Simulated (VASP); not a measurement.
# Run report: AlN, geometry relaxation (part 3 of 3)

The same run, continued: AlN (P6₃mc, 4 atoms in the cell); Kohn-Sham DFT of a periodic cell, LDA, VASP PAW LDA potentials, recommended, no spin polarisation (VASP 6.6.1); cutoff 350 eV, 6×6×4 k-mesh, Gaussian smearing of 0.02 eV. The structure derives from an entry of the Crystallography Open Database.

Geometry of the input (Å; fractional positions):
```
3.1130  0.0000  0.0000
-1.5565  2.6959  0.0000
0.0000  0.0000  4.9810
Al 0.3333  0.6667  0.0000
Al 0.6667  0.3333  0.5000
N  0.3333  0.6667  0.3800
N  0.6667  0.3333  0.8800
```

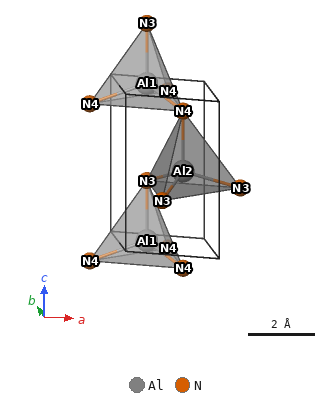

*The geometry at step 4, counting from 0 (polyhedral view of the cell of the calculation, seen at an oblique angle; polyhedra are completed across the faces of the cell; atoms are numbered from 1 in the order of the input).*

### Parts of OUTCAR, continued
```
  FORCE on cell =-STRESS in cart. coord.  units (eV):
  Direction    XX          YY          ZZ          XY          YZ          ZX
  --------------------------------------------------------------------------------------
  -------------------------------------------------------------------------------------
  Total        0.0574338      0.0574338     -0.1106761      0.0000000      0.0000000      0.0000000
  in kB        2.3254872      2.3254872     -4.4812614      0.0000000      0.0000000      0.0000000
  external PRESSURE =       0.0565710 kB  Pullay stress =       0.0000000 kB

 VOLUME and BASIS-vectors are now :
 -----------------------------------------------------------------------------
  energy-cutoff  :      350.00
  volume of cell :       39.57
      direct lattice vectors                 reciprocal lattice vectors
     3.055990902  0.000000000  0.000000000     0.327226105  0.188924080 -0.000000000
    -1.527995451  2.646565753  0.000000000     0.000000000  0.377848160  0.000000000
     0.000000000  0.000000000  4.892483326     0.000000000 -0.000000000  0.204395178

 POSITION                                       TOTAL-FORCE (eV/Angst)
 -----------------------------------------------------------------------------------
     -0.00000      1.76438      4.88759        -0.000000      0.000000     -0.011745
      1.52800      0.88219      2.44135        -0.000000      0.000000     -0.011745
     -0.00000      1.76438      1.86403         0.000000      0.000000      0.011745
      1.52800      0.88219      4.31028        -0.000000     -0.000000      0.011745
 -----------------------------------------------------------------------------------
    total drift:                               -0.000008      0.000005      0.000262

  FREE ENERGIE OF THE ION-ELECTRON SYSTEM (eV)
  ---------------------------------------------------
  free  energy   TOTEN  =       -32.9122109293 eV

  energy  without entropy=      -32.9122109293  energy(sigma->0) =      -32.91221093

--------------------------------------- Ionic step        6  -------------------------------------------

 number of electron      16.0000003 magnetization

------------------------ aborting loop because EDIFF is reached ----------------------------------------

  FORCE on cell =-STRESS in cart. coord.  units (eV):
  Direction    XX          YY          ZZ          XY          YZ          ZX
  --------------------------------------------------------------------------------------
  -------------------------------------------------------------------------------------
  Total        0.0526211      0.0526211     -0.1154617      0.0000000      0.0000000     -0.0000000
  in kB        2.1306749      2.1306749     -4.6751420      0.0000000      0.0000000     -0.0000000
  external PRESSURE =      -0.1379307 kB  Pullay stress =       0.0000000 kB

 VOLUME and BASIS-vectors are now :
 -----------------------------------------------------------------------------
  energy-cutoff  :      350.00
  volume of cell :       39.57
      direct lattice vectors                 reciprocal lattice vectors
     3.057170378  0.000000000  0.000000000     0.327099859  0.188851192 -0.000000000
    -1.528585189  2.647587209  0.000000000     0.000000000  0.377702384  0.000000000
     0.000000000  0.000000000  4.888591841     0.000000000 -0.000000000  0.204557883

 POSITION                                       TOTAL-FORCE (eV/Angst)
 -----------------------------------------------------------------------------------
     -0.00000      1.76506      4.88204         0.000000     -0.000000      0.018910
      1.52859      0.88253      2.43774         0.000000      0.000000      0.018910
     -0.00000      1.76506      1.86422        -0.000000     -0.000000     -0.018910
      1.52859      0.88253      4.30852        -0.000000      0.000000     -0.018910
 -----------------------------------------------------------------------------------
    total drift:                               -0.000008      0.000005      0.000232

  FREE ENERGIE OF THE ION-ELECTRON SYSTEM (eV)
  ---------------------------------------------------
  free  energy   TOTEN  =       -32.9123197936 eV

  energy  without entropy=      -32.9123197936  energy(sigma->0) =      -32.91231979

--------------------------------------- Ionic step        7  -------------------------------------------

 number of electron      16.0000003 magnetization

------------------------ aborting loop because EDIFF is reached ----------------------------------------

  FORCE on cell =-STRESS in cart. coord.  units (eV):
  Direction    XX          YY          ZZ          XY          YZ          ZX
  --------------------------------------------------------------------------------------
  -------------------------------------------------------------------------------------
  Total       -0.0579588     -0.0579588      0.1104851      0.0000000      0.0000000      0.0000000
  in kB       -2.3471220     -2.3471220      4.4742485      0.0000000      0.0000000      0.0000000
  external PRESSURE =      -0.0733318 kB  Pullay stress =       0.0000000 kB

 VOLUME and BASIS-vectors are now :
 -----------------------------------------------------------------------------
  energy-cutoff  :      350.00
  volume of cell :       39.56
      direct lattice vectors                 reciprocal lattice vectors
     3.059739407  0.000000000 -0.000000000     0.326825218  0.188692628 -0.000000000
    -1.529869704  2.649812054  0.000000000     0.000000000  0.377385256  0.000000000
     0.000000000  0.000000000  4.879715719     0.000000000 -0.000000000  0.204929971

 POSITION                                       TOTAL-FORCE (eV/Angst)
 -----------------------------------------------------------------------------------
     -0.00000      1.76654      4.87319        -0.000000     -0.000000     -0.021452
      1.52987      0.88327      2.43334        -0.000000     -0.000000     -0.021452
     -0.00000      1.76654      1.86081         0.000000     -0.000000      0.021452
      1.52987      0.88327      4.30067        -0.000000      0.000000      0.021452
 -----------------------------------------------------------------------------------
    total drift:                               -0.000008      0.000005      0.000766

  FREE ENERGIE OF THE ION-ELECTRON SYSTEM (eV)
  ---------------------------------------------------
  free  energy   TOTEN  =       -32.9123189609 eV

  energy  without entropy=      -32.9123189609  energy(sigma->0) =      -32.91231896

--------------------------------------- Ionic step        8  -------------------------------------------

 number of electron      16.0000003 magnetization

 Free energy of the ion-electron system (eV)
  ---------------------------------------------------
  ext. energy  EPLUGINS =         0.00000000
  ---------------------------------------------------
  free energy    TOTEN  =       -32.91239422 eV

  energy without entropy =      -32.91239422  energy(sigma->0) =      -32.91239422

 E-fermi :   6.5576     XC(G=0): -11.4836

 val. band max:        6.4467436271   @ k =   0.0000   0.0000   0.0000
 cond. band min:      11.1245698501   @ k =   0.0000   0.0000   0.0000
 fundamental gap:      4.6778262230
 Fermi energy:         6.5575807156

 k-point     1 :       0.0000    0.0000    0.0000
  band No.  band energies     occupation
      1      -8.9577      2.00000
      2      -6.5565      2.00000
      3       0.1460      2.00000
      4       5.5206      2.00000
      5       5.5206      2.00000
      6       6.1833      2.00000
      7       6.1833      2.00000
      8       6.4467      2.00000
      9      11.1246      0.00000
     10      13.4175      0.00000
     11      17.4178      0.00000
     12      17.7410      0.00000

 k-point     2 :       0.1667    0.0000    0.0000
  band No.  band energies     occupation
      1      -8.5818      2.00000
      2      -6.3500      2.00000
      3       0.5747      2.00000
      4       4.0415      2.00000
      5       4.9050      2.00000
      6       5.0989      2.00000
      7       6.1134      2.00000
      8       6.2643      2.00000
      9      12.3406      0.00000
     10      14.4390      0.00000
     11      15.7501      0.00000
     12      16.4266      0.00000

 k-point     3 :       0.3333    0.0000    0.0000
  band No.  band energies     occupation
      1      -7.5989      2.00000
      2      -5.9809      2.00000
      3       1.7253      2.00000
      4       1.7765      2.00000
      5       3.0017      2.00000
      6       4.4820      2.00000
      7       5.5226      2.00000
      8       5.8594      2.00000
      9      12.7727      0.00000
     10      13.1705      0.00000
     11      14.7522      0.00000
     12      17.0329      0.00000

 k-point     4 :       0.5000    0.0000    0.0000
  band No.  band energies     occupation
      1      -6.7784      2.00000
      2      -6.0035      2.00000
      3       0.7276      2.00000
      4       2.1099      2.00000
      5       2.9240      2.00000
      6       4.2303      2.00000
      7       4.5497      2.00000
      8       5.7120      2.00000
      9      12.2472      0.00000
     10      12.2595      0.00000
     11      14.9755      0.00000
     12      16.9852      0.00000

 k-point     5 :       0.1667    0.1667    0.0000
  band No.  band energies     occupation
      1      -7.8957      2.00000
      2      -6.0528      2.00000
      3       1.3990      2.00000
      4       2.8957      2.00000
      5       2.9157      2.00000
      6       4.6776      2.00000
      7       5.4778      2.00000
      8       5.8214      2.00000
      9      13.5770      0.00000
     10      13.9500      0.00000
     11      15.1213      0.00000
     12      15.8430      0.00000

 [... the levels of 15 k-points are left out ...]

 k-point    21 :       0.3333    0.3333    0.5000
  band No.  band energies     occupation
      1      -6.1230      2.00000
      2      -6.1230      2.00000
      3       1.3896      2.00000
      4       1.3896      2.00000
      5       2.3158      2.00000
      6       2.3158      2.00000
      7       5.6281      2.00000
      8       5.6281      2.00000
      9      13.9203      0.00000
     10      13.9203      0.00000
     11      14.4479      0.00000
     12      14.4479      0.00000

------------------------ aborting loop because EDIFF is reached ----------------------------------------

  FORCE on cell =-STRESS in cart. coord.  units (eV):
  Direction    XX          YY          ZZ          XY          YZ          ZX
  --------------------------------------------------------------------------------------
  -------------------------------------------------------------------------------------
  Total       -0.0021771     -0.0021771     -0.0022068      0.0000000      0.0000000      0.0000000
  in kB       -0.0881582     -0.0881582     -0.0893619      0.0000000      0.0000000      0.0000000
  external PRESSURE =      -0.0885594 kB  Pullay stress =       0.0000000 kB

 VOLUME and BASIS-vectors are now :
 -----------------------------------------------------------------------------
  energy-cutoff  :      350.00
  volume of cell :       39.57
      direct lattice vectors                 reciprocal lattice vectors
     3.058449728  0.000000000 -0.000000000     0.326963033  0.188772195 -0.000000000
    -1.529224864  2.648695158  0.000000000     0.000000000  0.377544391  0.000000000
     0.000000000  0.000000000  4.884171625     0.000000000 -0.000000000  0.204743010

 POSITION                                       TOTAL-FORCE (eV/Angst)
 -----------------------------------------------------------------------------------
     -0.00000      1.76580      4.87763         0.000000     -0.000000     -0.001204
      1.52922      0.88290      2.43555         0.000000     -0.000000     -0.001204
     -0.00000      1.76580      1.86252        -0.000000     -0.000000      0.001204
      1.52922      0.88290      4.30461         0.000000      0.000000      0.001204
 -----------------------------------------------------------------------------------
    total drift:                               -0.000008      0.000005      0.000459

  FREE ENERGIE OF THE ION-ELECTRON SYSTEM (eV)
  ---------------------------------------------------
  free  energy   TOTEN  =       -32.9123942248 eV

  energy  without entropy=      -32.9123942248  energy(sigma->0) =      -32.91239422

 reached required accuracy - stopping structural energy minimisation
```

### CONTCAR
```
AlN
   1.00000000000000
     3.0584497276012548    0.0000000000000000   -0.0000000000000000
    -1.5292248638006274    2.6486951584237994    0.0000000000000000
     0.0000000000000000    0.0000000000000000    4.8841716254052168
  Al              N
     2     2
Direct
     0.3333333300000021    0.6666666699999979    0.9986611280314801
     0.6666666699999979    0.3333333300000021    0.4986611280314801
     0.3333333300000021    0.6666666699999979    0.3813388719685225
     0.6666666699999979    0.3333333300000021    0.8813388719685225

  0.00000000E+00  0.00000000E+00  0.00000000E+00
  0.00000000E+00  0.00000000E+00  0.00000000E+00
  0.00000000E+00  0.00000000E+00  0.00000000E+00
  0.00000000E+00  0.00000000E+00  0.00000000E+00
```

### Trajectory as extended XYZ (Å, eV, eV/Å), 8 frames, from step=0 to step=7
```
4
Lattice="3.1130 0.0000 0.0000 -1.5565 2.6959 0.0000 0.0000 0.0000 4.9810" Properties=species:S:1:pos:R:3:forces:R:3 step=0 energy=-32.81285
Al    0.0000    1.7973    0.0000    0.0000   0.0000  -0.1218
Al    1.5565    0.8986    2.4905    0.0000   0.0000  -0.1218
N     0.0000    1.7973    1.8928    0.0000   0.0000   0.1218
N     1.5565    0.8986    4.3833    0.0000   0.0000   0.1218
4
Lattice="2.9749 0.0000 0.0000 -1.4875 2.5763 0.0000 -0.0000 0.0000 4.7873" Properties=species:S:1:pos:R:3:forces:R:3 step=1 energy=-32.71246
Al    0.0000    1.7176    4.7816    0.0000   0.0000   0.0863
Al    1.4875    0.8588    2.3880    0.0000   0.0000   0.0863
N     0.0000    1.7176    1.8248    0.0000   0.0000  -0.0863
N     1.4875    0.8588    4.2184    0.0000   0.0000  -0.0863
4
Lattice="3.0553 0.0000 0.0000 -1.5277 2.6460 0.0000 -0.0000 0.0000 4.9001" Properties=species:S:1:pos:R:3:forces:R:3 step=2 energy=-32.91160
Al    0.0000    1.7640    4.8978    0.0000   0.0000  -0.0616
Al    1.5277    0.8820    2.4478    0.0000   0.0000  -0.0616
N     0.0000    1.7640    1.8643    0.0000   0.0000   0.0616
N     1.5277    0.8820    4.3144    0.0000   0.0000   0.0616
4
Lattice="3.0542 0.0000 0.0000 -1.5271 2.6450 0.0000 -0.0000 0.0000 4.8985" Properties=species:S:1:pos:R:3:forces:R:3 step=3 energy=-32.91164
Al    0.0000    1.7633    4.8961    0.0000   0.0000  -0.0599
Al    1.5271    0.8817    2.4469    0.0000   0.0000  -0.0599
N     0.0000    1.7633    1.8637    0.0000   0.0000   0.0599
N     1.5271    0.8817    4.3130    0.0000   0.0000   0.0599
4
Lattice="3.0560 0.0000 0.0000 -1.5280 2.6466 0.0000 0.0000 0.0000 4.8925" Properties=species:S:1:pos:R:3:forces:R:3 step=4 energy=-32.91221
Al    0.0000    1.7644    4.8876    0.0000   0.0000  -0.0117
Al    1.5280    0.8822    2.4413    0.0000   0.0000  -0.0117
N     0.0000    1.7644    1.8640    0.0000   0.0000   0.0117
N     1.5280    0.8822    4.3103    0.0000   0.0000   0.0117
4
Lattice="3.0572 0.0000 0.0000 -1.5286 2.6476 0.0000 0.0000 0.0000 4.8886" Properties=species:S:1:pos:R:3:forces:R:3 step=5 energy=-32.91232
Al    0.0000    1.7651    4.8820    0.0000   0.0000   0.0189
Al    1.5286    0.8825    2.4377    0.0000   0.0000   0.0189
N     0.0000    1.7651    1.8642    0.0000   0.0000  -0.0189
N     1.5286    0.8825    4.3085    0.0000   0.0000  -0.0189
4
Lattice="3.0597 0.0000 -0.0000 -1.5299 2.6498 0.0000 0.0000 0.0000 4.8797" Properties=species:S:1:pos:R:3:forces:R:3 step=6 energy=-32.91232
Al    0.0000    1.7665    4.8732    0.0000   0.0000  -0.0215
Al    1.5299    0.8833    2.4333    0.0000   0.0000  -0.0215
N     0.0000    1.7665    1.8608    0.0000   0.0000   0.0215
N     1.5299    0.8833    4.3007    0.0000   0.0000   0.0215
4
Lattice="3.0584 0.0000 -0.0000 -1.5292 2.6487 0.0000 0.0000 0.0000 4.8842" Properties=species:S:1:pos:R:3:forces:R:3 step=7 energy=-32.91239
Al    0.0000    1.7658    4.8776    0.0000   0.0000  -0.0012
Al    1.5292    0.8829    2.4355    0.0000   0.0000  -0.0012
N     0.0000    1.7658    1.8625    0.0000   0.0000   0.0012
N     1.5292    0.8829    4.3046    0.0000   0.0000   0.0012
```

### Key numbers

| quantity | value |
| --- | --- |
| outcome | converged |
| space group (tolerance 0.01 Å) | P6₃mc (186) |
| electrons treated | 16 |
| free energy | −32.9124 eV |
| Fermi energy | 6.558 eV |
| gap on the k-point mesh | 4.68 eV |
| pressure | −0.01 GPa |
| final volume | 39.57 Å³ |
| largest force (length of the vector) at the end | 0.001 eV/Å |
| final cell | a = 3.058 Å, b = 3.058 Å, c = 4.884 Å, α = 90.00°, β = 90.00°, γ = 120.00° |
| hardware | 4 threads of Intel Xeon @ 2.90GHz (Ice Lake), 64 GiB of memory available, shared host |
| wall time | 9.5 s (CPU time 32 s) |
| peak memory | 0.12 GiB |

### Remarks

The volume changed by more than 5 % on the plane waves of the start, so the result carries a basis error; a second relaxation from the end is advised.

Follow-up:

A setting needs another look in the VASP run above. ENCUT = 350 eV lies below the default cutoff (ENMAX) of the N potential. An incomplete basis shows most in the stress, where it acts as a false pressure (Pulay stress), and so also in a relaxed cell. The usual choice for stresses is about 1.3 times the largest ENMAX.

The run was repeated with this line in the INCAR, all else as before:

```
ENCUT = 520
```

|  | first run | second run |
| --- | --- | --- |
| relaxed volume per atom (Å³) | 9.89 | 10.24 |
| relaxed length of the first cell vector (Å) | 3.058 | 3.092 |
| relaxed length of the third cell vector (Å) | 4.884 | 4.948 |
| gap on the k mesh (eV) | 4.68 | 4.40 |

With the change the relaxed volume per atom grows by 0.35 Å³ (3.5 %) and the gap falls by 0.28 eV. As far as this setting goes, the second run's values are the better ones. The other settings and the input cell are as before, and weren't tested.

Both runs used VASP 6.6.1, the later one in a build with local bug fixes that don't change this comparison. The second took 42 s on one core of an Intel Xeon Platinum 8375C, on a shared host.

Launch command:

```sh
cat potpaw_LDA.64/Al/POTCAR potpaw_LDA.64/N/POTCAR > POTCAR
mpirun -np 4 vasp_std > vasp.out
```
